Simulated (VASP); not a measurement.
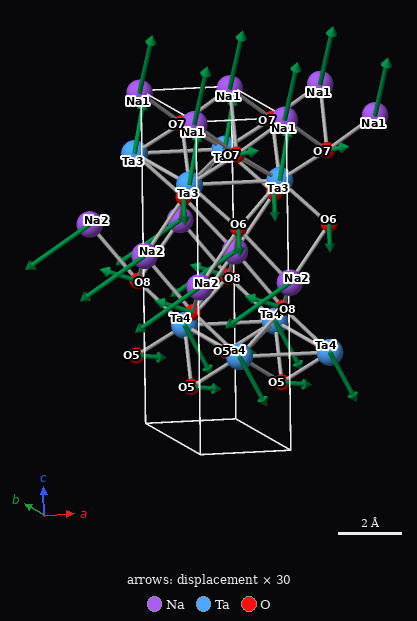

This is a relaxation of crystalline NaTaO$_{2}$ (a generated structure, set up in P1). The starting structure is drawn; green arrows show the displacements (the part carried along by the change of the cell is left out), 30 times their true length.

Style: ball-and-stick. Shown: the cell of the calculation, repeated 2 × 2 × 1 with one cell outlined, from a free direction.

The run lets cell and atoms move.

Computed with VASP, Kohn-Sham DFT of a periodic cell, PBE, VASP PAW PBE potentials, recommended.

Input
```
ALGO = Fast
EDIFF = 1E-5
EDIFFG = -0.03
ENCUT = 520
GGA = PE
IBRION = 2
ISIF = 3
ISMEAR = 0
ISYM = 0
LASPH = True
LCHARG = False
LREAL = Auto
LWAVE = False
NELM = 80
NSW = 110
PREC = Normal
SIGMA = 0.05
```

Run as
```bash
cat potpaw_PBE.64/Na_pv/POTCAR potpaw_PBE.64/Ta_pv/POTCAR potpaw_PBE.64/O/POTCAR > POTCAR
mpirun -np 1 vasp_std > vasp.out
```

Which element moves most?

Sodium: up to 0.091 Å, against 0.065 Å for tantalum.

What happened in the run?

The largest move relative to the cell is that of Na2, 0.091 Å roughly along [−3 2 −1]. By element the largest moves are Na 0.091 Å, Ta 0.065 Å, O 0.045 Å. The volume changes by +3.0 %, with a 2.919 → 2.969 Å (+1.7 %), b 2.942 → 2.969 Å (+0.9 %), c 11.675 → 11.723 Å (+0.4 %), α 88.5° → 90.0°, β 90.7° → 90.0°, γ 119.9° → 120.0°. Among the contacts that change: Na2–Ta3 3.212 → 3.394 Å, Ta3–O6 2.068 → 2.165 Å, Na1–Ta3 3.301 → 3.395 Å, Na1–O7 2.260 → 2.348 Å. Bond angles that change, for instance: Na2–O8–Ta4 170.8° → 174.5°, O6–Na2–O8 105.3° → 101.7°, O6–Na2–O8 176.3° → 179.9°. Within 0.06 Å the space group is P1 at the start and P6_3/mmc at the end; at a tighter tolerance it can be lower. After 25 geometry steps the energy has fallen by 43.5 meV per atom. The largest force component goes from 2.7 to 0.011 eV/Å. The pressure goes from 8.71 to −0.11 GPa. At step 1 the optimiser overshot: the energy rose above the start, and later steps came back. It ran on 1 thread of Intel(R) Xeon(R) Platinum 8488C (Sapphire Rapids) (shared host).

Run time: the PBE cell relaxation behind this (8 atoms in its input) needed 12 min of wall time on one MPI rank of Intel Xeon Platinum 8488C (Sapphire Rapids). The machine was shared, so the time is rough.

Refining the calculation:

There is a warning in the output of the VASP run above:

```
You have a (more or less) 'small supercell' and for smaller cells
it is recommended to use the reciprocal-space projection scheme!
The real-space optimization is not efficient for small cells and it
is also less accurate ...
Therefore, set LREAL=.FALSE. in the INCAR file.
```

LREAL = Auto evaluates the projectors on a real-space grid. That approximation is meant to save time in large cells, and LREAL = .FALSE. avoids its error.

The run was repeated with this line in the INCAR, all else as before:

```
LREAL = .FALSE.
```

The warning no longer appears.

|  | first run | second run |
| --- | --- | --- |
| relaxed length of the first cell vector (Å) | 2.969 | 2.968 |
| relaxed length of the third cell vector (Å) | 11.723 | 11.721 |

Here the values hardly move, which could only be known by checking. The table's cell vectors are those of the input file, which needn't be the axes named or drawn above.

Both runs used VASP 6.6.1, the later one in a build with local bug fixes. The second took 6.6 min on one core of an Intel Xeon 6975P-C, on a shared host.
